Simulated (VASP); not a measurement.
Geometry relaxation, with input and output: BN (part 1 of 2)

System: BN (P6₃/mmc, 4 atoms in the cell).
Method: Kohn-Sham DFT of a periodic cell, PBE with D3(BJ), VASP PAW PBE potentials, recommended, no spin polarisation (VASP 6.6.1).

The structure derives from an entry of the Crystallography Open Database.

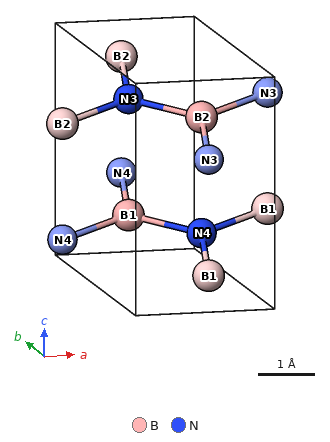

Figure 1. The starting structure (ball-and-stick view of the cell of the calculation, seen at an oblique angle; neighbours outside the cell are drawn fainter; atoms are numbered from 1 in the order of the input).

INCAR:
```
PREC = Accurate ; ENCUT = 250
EDIFF = 1E-7 ; ISMEAR = 0
SIGMA = 0.02 ; LREAL = False
LASPH = True ; NELM = 60
ALGO = Normal ; ISIF = 4
LWAVE = False ; LCHARG = False
GGA = PE ; IVDW = 12
IBRION = 2 ; NSW = 80
EDIFFG = -0.002
```

KPOINTS:
```
regular mesh
0
Gamma
  15 15 6
```

POSCAR:
```
BN                                      
1.0
    2.4980232525      0.0000000000     -0.0000000000
   -1.2490116262      2.1633515914     -0.0000000000
    0.0000000000     -0.0000000000      4.8970084773
  B               N             
     2     2
Direct
     0.3333333300000021    0.6666666699999979    0.2500000000000000
     0.6666666699999979    0.3333333300000021    0.7500000000000000
     0.3333333300000021    0.6666666699999979    0.7500000000000000
     0.6666666699999979    0.3333333300000021    0.2500000000000000
```

Run on 1 thread of Intel Xeon (Sapphire Rapids), 192 GiB of memory available, shared host.

Command:
```bash
cat potpaw_PBE.64/B/POTCAR potpaw_PBE.64/N/POTCAR > POTCAR
mpirun -np 1 vasp_std > vasp.out
```

OSZICAR:
```
N       E                     dE             d eps       ncg     rms          rms(c)
DAV:   1     0.133085740702E+02    0.13309E+02   -0.56935E+03  2696   0.713E+02
DAV:   2    -0.349743493524E+02   -0.48283E+02   -0.45040E+02  3468   0.170E+02
DAV:   3    -0.363052612752E+02   -0.13309E+01   -0.13267E+01  3288   0.287E+01
DAV:   4    -0.363118995909E+02   -0.66383E-02   -0.66374E-02  2976   0.215E+00
DAV:   5    -0.363119680895E+02   -0.68499E-04   -0.68483E-04  3216   0.187E-01    0.110E+01
DAV:   6    -0.344297552512E+02    0.18822E+01   -0.37995E+00  2816   0.154E+01    0.640E+00
DAV:   7    -0.341689970281E+02    0.26076E+00   -0.41082E-01  3084   0.518E+00    0.335E+00
DAV:   8    -0.341328680793E+02    0.36129E-01   -0.87462E-02  3008   0.244E+00    0.232E-01
DAV:   9    -0.341317827260E+02    0.10854E-02   -0.34744E-03  2932   0.501E-01    0.141E-01
DAV:  10    -0.341319677499E+02   -0.18502E-03   -0.33610E-04  3112   0.163E-01    0.180E-02
DAV:  11    -0.341319922476E+02   -0.24498E-04   -0.62565E-05  3080   0.668E-02    0.186E-02
DAV:  12    -0.341319882381E+02    0.40095E-05   -0.14892E-05  3104   0.309E-02    0.273E-03
DAV:  13    -0.341319883885E+02   -0.15039E-06   -0.42699E-07  3004   0.537E-03    0.639E-04
DAV:  14    -0.341319883993E+02   -0.10838E-07   -0.13896E-08  1704   0.104E-03
   1 F= -.34926150E+02 E0= -.34926150E+02  d E =-.349261E+02
       N       E                     dE             d eps       ncg     rms          rms(c)
DAV:   1    -0.341692371406E+02   -0.37249E-01   -0.16680E+00  2656   0.115E+01    0.861E-01
DAV:   2    -0.341483857933E+02    0.20851E-01   -0.24985E-02  3196   0.133E+00    0.497E-01
DAV:   3    -0.341384622805E+02    0.99235E-02   -0.20133E-02  3092   0.115E+00    0.817E-02
DAV:   4    -0.341384114394E+02    0.50841E-04   -0.50955E-04  3048   0.200E-01    0.278E-02
DAV:   5    -0.341384077487E+02    0.36907E-05   -0.56862E-05  3064   0.629E-02    0.193E-02
DAV:   6    -0.341384037610E+02    0.39877E-05   -0.11998E-05  2964   0.283E-02    0.275E-03
DAV:   7    -0.341384038493E+02   -0.88299E-07   -0.49142E-07  3204   0.605E-03
   2 F= -.34932156E+02 E0= -.34932156E+02  d E =-.600673E-02
       N       E                     dE             d eps       ncg     rms          rms(c)
DAV:   1    -0.341450018627E+02   -0.65981E-02   -0.21571E-01  2664   0.414E+00    0.309E-01
DAV:   2    -0.341423700810E+02    0.26318E-02   -0.32226E-03  3184   0.478E-01    0.179E-01
DAV:   3    -0.341411045610E+02    0.12655E-02   -0.24419E-03  3060   0.404E-01    0.277E-02
DAV:   4    -0.341411000040E+02    0.45570E-05   -0.53235E-05  3024   0.655E-02    0.955E-03
DAV:   5    -0.341410993202E+02    0.68380E-06   -0.44782E-06  3100   0.179E-02    0.471E-03
DAV:   6    -0.341410989983E+02    0.32191E-06   -0.70689E-07  2976   0.681E-03    0.897E-04
DAV:   7    -0.341410989882E+02    0.10059E-07   -0.40475E-08  1616   0.179E-03
   3 F= -.34935039E+02 E0= -.34935039E+02  d E =-.888981E-02
```

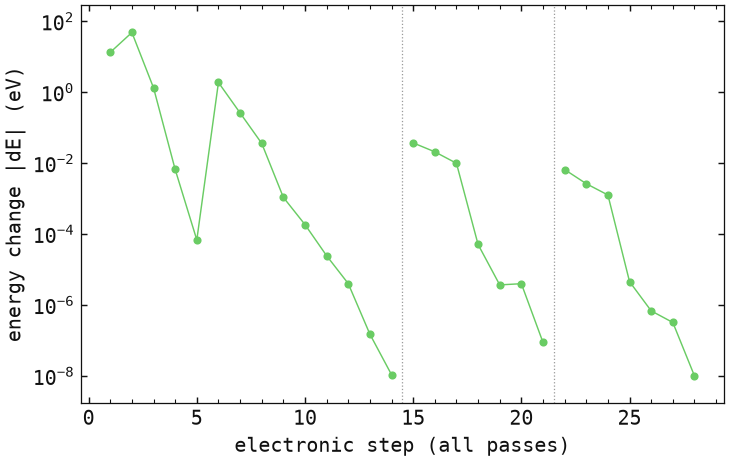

Figure 2. Convergence of the self-consistent field: energy change |dE| against the electronic step. Each stretch between dotted lines is the SCF of one geometry step of a relaxation. The 3 ionic steps take 7 to 14 electronic steps each. The density is held fixed in the first few steps, and dE rises again when its update begins.

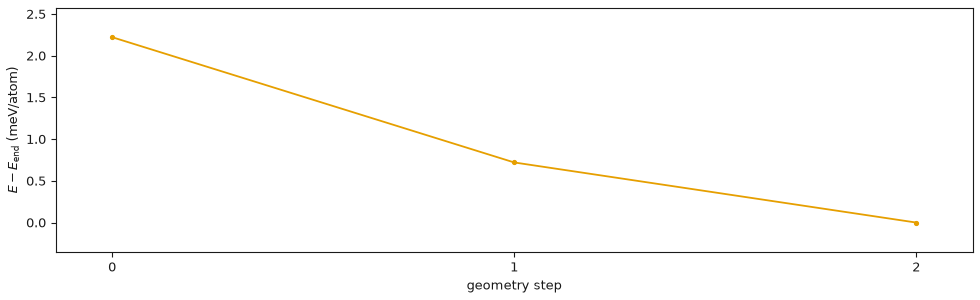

Figure 3. Progress of the relaxation, step by step (steps are counted from 0).

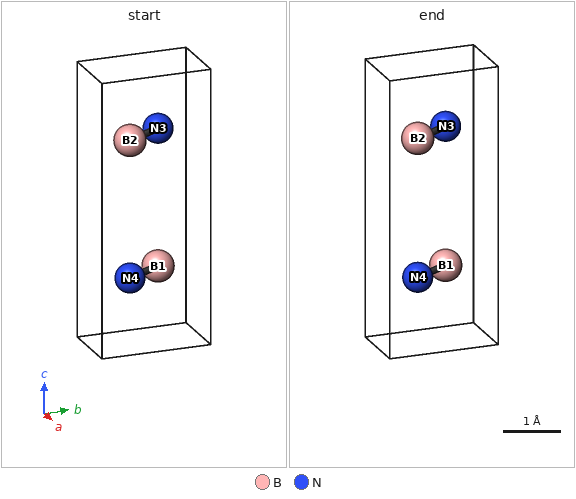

Figure 4. Before (left) and after (right) the relaxation, at one scale (ball-and-stick view of the cell of the calculation, seen slightly off an axis). The atoms keep their places relative to the cell (all moves are under 0.005 Å). The drawn cell changes at constant volume: a = b 2.498 → 2.486 Å (−0.5 %), c 4.897 → 4.944 Å (+1.0 %). Distances before and after: B1–N4 1.442 → 1.435 Å. The space group stays P6_3/mmc (No. 194). Over 2 geometry steps the energy falls by 2.2 meV per atom. All forces vanish by symmetry, so only the cell relaxes. (Atoms are counted from 1 in the order of the input.)

Parts of OUTCAR:
```
PREC = Accurate
   ENCUT = 250
   EDIFF = 1E-7
   ISMEAR = 0
   LREAL = False
   LASPH = True
   NELM = 60
   ISIF = 4
   GGA = PE
   IVDW = 12
   IBRION = 2
   NSW = 80
   EDIFFG = -0.002
 IVDW          = 12
 VDW_S6        =  1.00000000  s6, scaling of the dipole-dipole dispersion
 VDW_S8        =  0.78750002  s8, scaling of the dipole-quadrupole dispersion
 VDW_A1        =  0.42890000  a1, scaling of the critical radii
 VDW_A2        =  4.44070005  a2, offset of the critical radii
 VDW_RADIUS    = 50.20216178  two-body interaction cutoff (in Angstroms)
 VDW_CNRADIUS  = 21.16708996  CN, coordination number cutoff (in Angstroms)

 ion  position               nearest neighbor table
   1  0.333  0.667  0.250-   4 1.44   4 1.44   4 1.44
   2  0.667  0.333  0.750-   3 1.44   3 1.44   3 1.44
   3  0.333  0.667  0.750-   2 1.44   2 1.44   2 1.44
   4  0.667  0.333  0.250-   1 1.44   1 1.44   1 1.44

  LATTYP: Found a hexagonal cell.
 ALAT       =     2.4980232525
 C/A-ratio  =     1.9603534404

  Lattice vectors:

 A1 = (   2.4980232525,   0.0000000000,   0.0000000000)
 A2 = (  -1.2490116262,   2.1633515914,   0.0000000000)
 A3 = (   0.0000000000,   0.0000000000,   4.8970084773)

Analysis of symmetry for initial positions (statically):
=====================================================================
 Subroutine PRICEL returns:
 Original cell was already a primitive cell.

 Routine SETGRP: Setting up the symmetry group for a
 hexagonal supercell.

 Subroutine GETGRP returns: Found 24 space group operations
 (whereof 12 operations were pure point group operations)
 out of a pool of 24 trial point group operations.

The static configuration has the point symmetry D_3d.
 The point group associated with its full space group is D_6h.

Analysis of symmetry for dynamics (positions and initial velocities):
=====================================================================
 Subroutine PRICEL returns:
 Original cell was already a primitive cell.

 Routine SETGRP: Setting up the symmetry group for a
 hexagonal supercell.

 Subroutine GETGRP returns: Found 24 space group operations
 (whereof 12 operations were pure point group operations)
 out of a pool of 24 trial point group operations.

The dynamic configuration has the point symmetry D_3d.
 The point group associated with its full space group is D_6h.

 Subroutine INISYM returns: Found 24 space group operations
 (whereof 12 operations are pure point group operations),
 and found     1 'primitive' translations

----------------------------------------------------------------------------------------

                                     Primitive cell

  volume of cell :      26.4639

  direct lattice vectors                    reciprocal lattice vectors
     2.498023252  0.000000000  0.000000000     0.400316530  0.231122857  0.000000000
    -1.249011626  2.163351591  0.000000000     0.000000000  0.462245714  0.000000000
     0.000000000  0.000000000  4.897008477     0.000000000  0.000000000  0.204206304

  length of vectors
     2.498023252  2.498023249  4.897008477     0.462245713  0.462245714  0.204206304

  position of ions in fractional coordinates (direct lattice)
     0.333333330  0.666666670  0.250000000
     0.666666670  0.333333330  0.750000000
     0.333333330  0.666666670  0.750000000
     0.666666670  0.333333330  0.250000000

  ion indices of the primitive-cell ions
   primitive index   ion index
                 1           1
                 2           2
                 3           3
                 4           4

----------------------------------------------------------------------------------------

 KPOINTS: regular mesh

Automatic generation of k-mesh.
 Grid dimensions read from file:
 generate k-points for:   15   15    6

 Generating k-lattice:

  Cartesian coordinates                     Fractional coordinates (reciprocal lattice)
     0.026687769  0.015408190  0.000000000     0.066666667  0.000000000  0.000000000
     0.000000000  0.030816381  0.000000000     0.000000000  0.066666667  0.000000000
     0.000000000  0.000000000  0.034034384     0.000000000  0.000000000  0.166666667

  Length of vectors
     0.030816381  0.030816381  0.034034384

  Shift w.r.t. Gamma in fractional coordinates (k-lattice)
     0.000000000  0.000000000  0.000000000

 Subroutine IBZKPT returns following result:
 ===========================================

 Found    108 irreducible k-points:

 Following reciprocal coordinates:
            Coordinates               Weight
  0.000000  0.000000  0.000000      1.000000
  0.066667  0.000000  0.000000      6.000000
  0.133333  0.000000  0.000000      6.000000
  0.200000 -0.000000  0.000000      6.000000
  0.266667  0.000000  0.000000      6.000000
  0.333333 -0.000000  0.000000      6.000000
  0.400000  0.000000  0.000000      6.000000
  0.466667  0.000000  0.000000      6.000000
  0.066667  0.066667  0.000000      6.000000
  0.133333  0.066667  0.000000     12.000000
  0.200000  0.066667  0.000000     12.000000
  0.266667  0.066667  0.000000     12.000000
  0.333333  0.066667  0.000000     12.000000
  0.400000  0.066667  0.000000     12.000000
  0.466667  0.066667  0.000000      6.000000
  0.133333  0.133333  0.000000      6.000000
  0.200000  0.133333  0.000000     12.000000
  0.266667  0.133333  0.000000     12.000000
  0.333333  0.133333  0.000000     12.000000
  0.400000  0.133333  0.000000     12.000000
  0.200000  0.200000  0.000000      6.000000
  0.266667  0.200000  0.000000     12.000000
  0.333333  0.200000  0.000000     12.000000
  0.400000  0.200000  0.000000      6.000000
 [... further k-points ...]
   k-points           NKPTS =    108   k-points in BZ     NKDIM =    108   number of bands    NBANDS=     12
   number of dos      NEDOS =    301   number of ions     NIONS =      4
   total plane-waves  NPLWV =   5488
   dimension x,y,z NGX =    14 NGY =   14 NGZ =   28
   dimension x,y,z NGXF=    28 NGYF=   28 NGZF=   56
   ions per type =               2   2
   NGX,Y,Z   is equivalent  to a cutoff of   9.32,  9.32,  9.51 a.u.
   NGXF,Y,Z  is equivalent  to a cutoff of  18.63, 18.63, 19.01 a.u.
 SYSTEM =  unknown system
   PREC   = accura    normal or accurate (medium, high low for compatibility)
   ISTART =      0    job   : 0-new  1-cont  2-samecut
   ICHARG =      2    charge: 1-file 2-atom 10-const
   ISPIN  =      1    spin polarized calculation?
   LNONCOLLINEAR =      F non collinear calculations
   LSORBIT =      F    spin-orbit coupling
   LASPH  =      T    aspherical Exc in radial PAW
   ENCUT  =  250.0 eV  18.37 Ry    4.29 a.u.   3.22  3.22  6.31*2*pi/ulx,y,z
   NELM   =     60;   NELMIN=  2; NELMDL= -5     # of ELM steps
   EDIFF  = 0.1E-06   stopping-criterion for ELM
   LREAL  =      F    real-space projection
   EDIFFG = -.2E-02   stopping-criterion for IOM
   NSW    =     80    number of steps for IOM
   IBRION =      2    ionic relax: 0-MD 1-quasi-New 2-CG
   NFREE  =      1    steps in history (QN), initial steepest desc. (CG)
   ISIF   =      4    stress and relaxation
   ISYM   =      2    0-nonsym 1-usesym 2-fastsym
   POTIM  = 0.5000    time-step for ionic-motion
   TEBEG  =    0.0;   TEEND  =   0.0 temperature during run
   PSTRESS=    0.0 pullay stress
   NELECT =      16.0000    total number of electrons
   NUPDOWN=      -1.0000    fix difference up-down
   EMIN   =  10.00;   EMAX   =-10.00  energy-range for DOS
   EFERMI =   0.00;   METHOD = LEGACY
   ISMEAR =     0;   SIGMA  =   0.02  broadening in eV -4-tet -1-fermi 0-gaus
   EFERMI_NEDOS =   21; number of points for ismear=-14 and -15
   IALGO  =     38    algorithm
   IMIX   =      4    mixing-type and parameters
     AMIX     =   0.40;   BMIX     =  1.00
     AMIX_MAG =   1.60;   BMIX_MAG =  1.00
  volume/ion in A,a.u.               =       6.62        44.65
  Fermi-wavevector in a.u.,A,eV,Ry     =   1.384299  2.615946 26.072636  1.916285
  Thomas-Fermi vector in A             =   2.508817
   LORBIT       =      0    0 simple, 1 ext, 2 COOP (PROOUT), +10 PAW based schemes
   GGA     = PE    functional components
   LHFCALC =     F    Hartree Fock is set to
   AEXX    =    0.0000 exact exchange contribution
   IVDW    =    12    specifies the selected vdW correction
   LEPSILON=     F    determine dielectric tensor
```

(Continued in part 2 of 2.)

The PBE+D3(BJ) cell relaxation behind this (4 atoms in its input) took 21 s on one MPI rank of Intel Xeon Platinum 8488C (Sapphire Rapids). The machine was shared, so the time is rough.

A closer look at the VASP input:

A setting needs another look in the VASP run above. ENCUT = 250 eV lies below the default cutoff (ENMAX) of the N potential. An incomplete basis shows most in the stress, where it acts as a false pressure (Pulay stress), and so also in a relaxed cell. The usual choice for stresses is about 1.3 times the largest ENMAX.

So the calculation was run again with this line in the INCAR, all else as before:

```
ENCUT = 520
```

|  | first run | second run |
| --- | --- | --- |
| volume per atom, which ISIF = 4 holds fixed (Å³) | 6.62 | 6.62 |
| relaxed length of the first cell vector (Å) | 2.486 | 2.463 |
| relaxed length of the third cell vector (Å) | 4.944 | 5.039 |
| gap on the k mesh (eV) | 3.74 | 3.87 |

With the change the third cell vector grows by 0.095 Å (1.9 %) and the gap rises by 0.13 eV. As far as this setting goes, the second run's values are the better ones. The other settings and the input cell are as before, and weren't tested. The table's cell vectors are those of the input file, which needn't be the axes named or drawn above.

Both runs used VASP 6.6.1, the later one in a build with local bug fixes that don't change this comparison. The second took 26 s on one core of an Intel Xeon 6975P-C, on a shared host.
